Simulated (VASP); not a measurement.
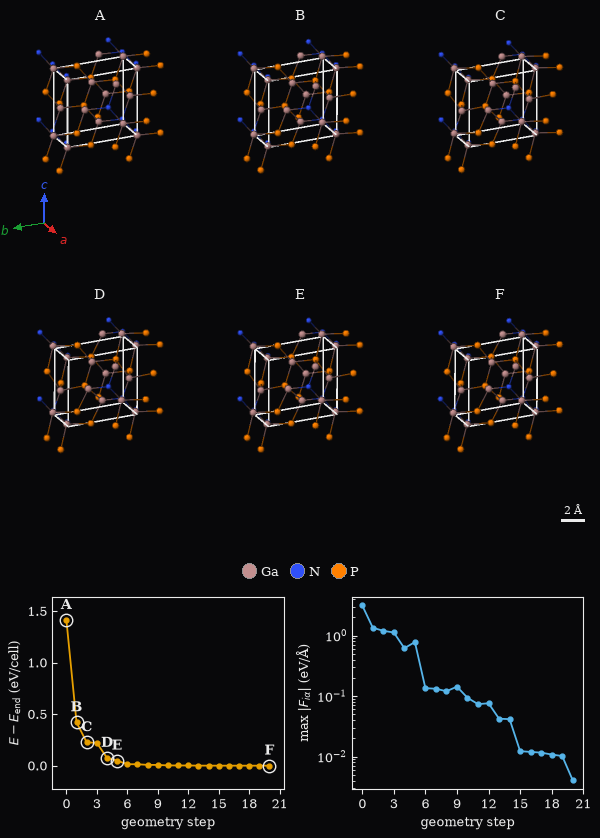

Frames of a relaxation of crystalline Ga₄P₃N (a generated structure, set up in Cm), marked on the history of the run. A ball-and-stick model of the cell of the calculation, seen from a free direction.

The run lets cell and atoms move.

These are results of VASP 6.6.1, Kohn-Sham DFT of a periodic cell, LDA, VASP PAW LDA potentials, recommended, not measurements.

Input
```
SYSTEM = Ga4P3N
ALGO = Normal ; EDIFF = 1E-6
EDIFFG = -0.01 ; ENCUT = 300
IBRION = 2 ; ISIF = 3
ISMEAR = 0 ; KPAR = 2
LASPH = .TRUE. ; LCHARG = .FALSE.
LREAL = .FALSE. ; LWAVE = .FALSE.
NELM = 80 ; NSW = 40
PREC = Accurate ; SIGMA = 0.02
```

Run as
```bash
cat potpaw_LDA.64/Ga_d/POTCAR potpaw_LDA.64/N/POTCAR potpaw_LDA.64/P/POTCAR > POTCAR
mpirun -np 2 vasp_std > vasp.out
```

Question: What happens along the run?

Answer: A Ga atom moves most relative to the cell: 0.30 Å roughly along [−1 −2 0]. By element the largest moves are Ga 0.30 Å, P 0.12 Å, N 0.02 Å. The volume changes by −5.3 %, with a 3.688 → 3.636 Å (−1.4 %), b 6.388 → 6.273 Å (−1.8 %), c 6.388 → 6.258 Å (−2.0 %), α 99.6° → 100.1°. Among the contacts that change: Ga–N 2.258 → 1.932 Å, Ga–N 2.258 → 1.967 Å, Ga–N 2.258 → 2.079 Å, Ga–P 2.258 → 2.380 Å. Among the angles between lasting bonds that change: N–Ga–N 109.5° → 121.9°, Ga–N–Ga 109.5° → 121.9°, P–Ga–P 109.5° → 98.6°. The space group stays Cm (No. 8). Over 20 geometry steps the energy falls by 1.413 eV per cell of the calculation. Largest force component: 3.1 eV/Å at the start, 0.0041 eV/Å at the end. Pressure: −3.10 GPa at the start and 0.02 GPa at the end. From step 0 to 1: a Ga atom moves most (0.15 Å), volume −4.9 %, energy −0.993 eV per cell of the calculation. From step 1 to 2: a Ga atom moves most (0.10 Å), volume −3.5 %, energy −0.194 eV per cell of the calculation. From step 2 to 4: a Ga atom moves most (0.07 Å), volume +5.4 %, energy −0.151 eV per cell of the calculation. From step 4 to 5: a Ga atom moves most (0.02 Å), volume −1.4 %, energy −26.7 meV per cell of the calculation. From step 5 to 20: Ga and P atoms move most (0.06 Å), volume −0.8 %, energy −48.6 meV per cell of the calculation.

```csv
step,"E − E(0), meV/atom","largest force component, eV/Å","pressure, GPa","volume, Å³/atom"
0,0.00,3.1452,-3.10,17.733
1,-124.18,1.3499,0.63,16.867
2,-148.38,1.1980,4.72,16.276
3,-149.02,1.1250,3.97,16.362
4,-167.27,0.6185,-2.51,17.162
5,-170.61,0.7810,-0.79,16.928
6,-174.90,0.1353,0.09,16.787
7,-174.94,0.1321,0.22,16.771
8,-175.71,0.1202,-0.14,16.806
9,-175.79,0.1430,-0.24,16.819
10,-176.36,0.0936,0.05,16.786
11,-176.45,0.0736,0.16,16.771
12,-176.45,0.0760,0.20,16.766
13,-176.64,0.0422,-0.12,16.801
14,-176.64,0.0415,-0.12,16.803
15,-176.67,0.0123,0.13,16.778
16,-176.67,0.0119,0.04,16.781
17,-176.67,0.0116,0.08,16.780
18,-176.68,0.0108,-0.02,16.790
19,-176.68,0.0102,-0.01,16.790
20,-176.68,0.0041,0.02,16.789
```

The LDA cell relaxation behind this (8 atoms in its input) took 3.8 min of wall time on 2 MPI ranks of AMD EPYC 7R13 (Zen 3). The host was shared with other jobs, which can slow a run.

A second look at the settings:

A setting needs another look in the VASP run above. ENCUT = 300 eV lies below the default cutoff (ENMAX) of the N potential. An incomplete basis shows most in the stress, where it acts as a false pressure (Pulay stress), and so also in a relaxed cell. The usual choice for stresses is about 1.3 times the largest ENMAX.

The run was repeated with this line in the INCAR, and nothing else changed:

```
ENCUT = 520
```

|  | first run | second run |
| --- | --- | --- |
| relaxed volume per atom (Å³) | 16.79 | 17.23 |
| relaxed length of the first cell vector (Å) | 3.636 | 3.666 |
| relaxed length of the second cell vector (Å) | 6.273 | 6.325 |
| relaxed length of the third cell vector (Å) | 6.258 | 6.317 |

With the change the relaxed volume per atom grows by 0.44 Å³ (2.6 %). As far as this setting goes, the second run's values are the better ones. The other settings and the input cell are as before, and weren't tested.

Both runs used VASP 6.6.1, the later one in a build with local bug fixes that don't change this comparison. The second took 9.8 min on one core of an Intel Xeon 6975P-C, on a shared host.
